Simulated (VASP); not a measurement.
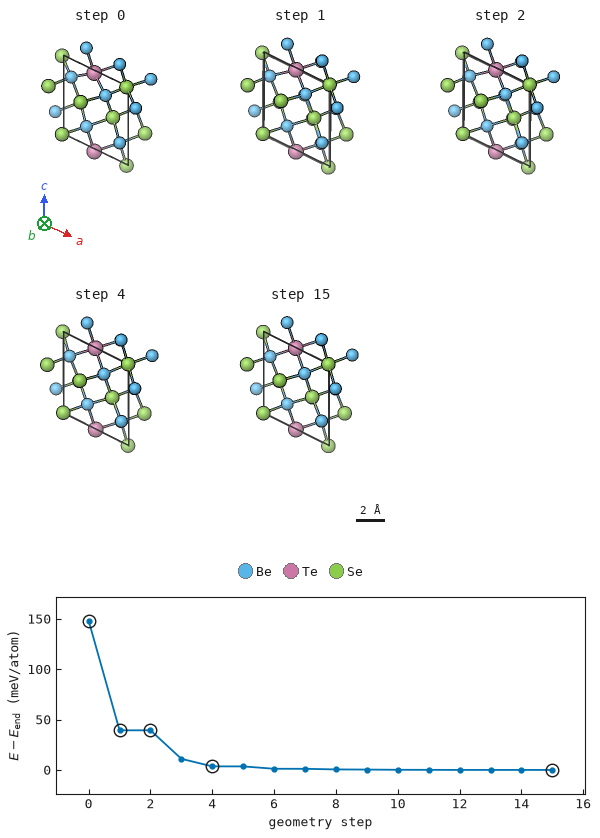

Frames of a relaxation of a crystal of Be4TeSe3 (a generated structure, set up in P1), marked on the history of the run. The picture is a ball-and-stick view of the cell of the calculation, reduced to other axes, seen along the b axis. Lengths and directions refer to the drawn axes.

The run lets cell and atoms move.

Level of theory: Kohn-Sham DFT of a periodic cell, PBE, VASP PAW PBE potentials, recommended in VASP.

The input:
```
SYSTEM = Be4TeSe3
PREC = Normal ; ENCUT = 520
EDIFF = 1E-5 ; ISMEAR = 0
SIGMA = 0.05 ; LREAL = Auto
LASPH = .TRUE. ; NELM = 80
ALGO = Fast ; ISIF = 3
LWAVE = .FALSE. ; LCHARG = .FALSE.
GGA = PE ; IBRION = 2
NSW = 110 ; EDIFFG = -0.03
ISYM = 0 ; KPAR = 2
```

Command:
```bash
cat potpaw_PBE.64/Be/POTCAR potpaw_PBE.64/Te/POTCAR potpaw_PBE.64/Se/POTCAR > POTCAR
mpirun -np 2 vasp_std > vasp.out
```

### Describe the path.

The largest move relative to the cell is that of a Se atom, 0.21 Å along [−1 1 −1]. Largest moves by element: Se 0.21 Å, Be 0.19 Å, Te 0.17 Å. Cell: a 5.226 → 5.309 Å (+1.6 %), b 5.320 → 5.306 Å (−0.3 %), c 6.293 → 6.495 Å (+3.2 %), α 114.5° → 114.1°, β 113.3° → 114.1°, γ 90.1° → 90.0°. Volume +4.3 %. Near-neighbour distances that change, for instance: Se–Te 3.394 → 3.750 Å, Be–Se 2.512 → 2.270 Å, Be–Te 2.171 → 2.411 Å, Be–Se 2.047 → 2.270 Å. Among the angles between lasting bonds that change: Te–Be–Se 121.9° → 107.3°, Be–Te–Be 123.6° → 110.1°, Be–Se–Be 103.1° → 111.8°. The space group (tolerance 0.01 Å) goes from P1 (No. 1) to I-42m (No. 121). The energy falls by 148 meV per atom in 15 geometry steps. The largest force component goes from 2.1 to 0.013 eV/Å. The pressure goes from 5.74 to 0.02 GPa. From step 0 to 1: Te and Se atoms move most (0.13 Å), volume +9.5 %, energy −109 meV per atom. From step 1 to 2: volume −0.1 %, energy 0.0 meV per atom. From step 2 to 4: a Se atom moves most (0.09 Å), volume −5.1 %, energy −35.8 meV per atom. From step 4 to 15: a Be atom moves most (0.05 Å), volume +0.4 %, energy −3.5 meV per atom.

Timing: the PBE cell relaxation behind this (8 atoms in its input) took 6.7 min of wall time on 2 MPI ranks of Intel Xeon Platinum 8488C (Sapphire Rapids). The host was shared with other jobs.

Follow-up:

There is a warning in the output of the VASP run above:

```
You have a (more or less) 'small supercell' and for smaller cells
it is recommended to use the reciprocal-space projection scheme!
The real-space optimization is not efficient for small cells and it
is also less accurate ...
Therefore, set LREAL=.FALSE. in the INCAR file.
```

LREAL = Auto evaluates the projectors on a real-space grid. That approximation is meant to save time in large cells, and LREAL = .FALSE. avoids its error.

So the calculation was run again with this line in the INCAR, and nothing else changed:

```
LREAL = .FALSE.
```

The warning no longer appears.

|  | first run | second run |
| --- | --- | --- |
| relaxed length of the first cell vector (Å) | 6.495 | 6.498 |

Here the values hardly move, which could only be known by checking. The table's cell vectors are those of the input file, which needn't be the axes named or drawn above.

Both runs used VASP 6.6.1, the later one in a build with local bug fixes. The second took 6.9 min on one core of an Intel Xeon 6975P-C, on a shared host.
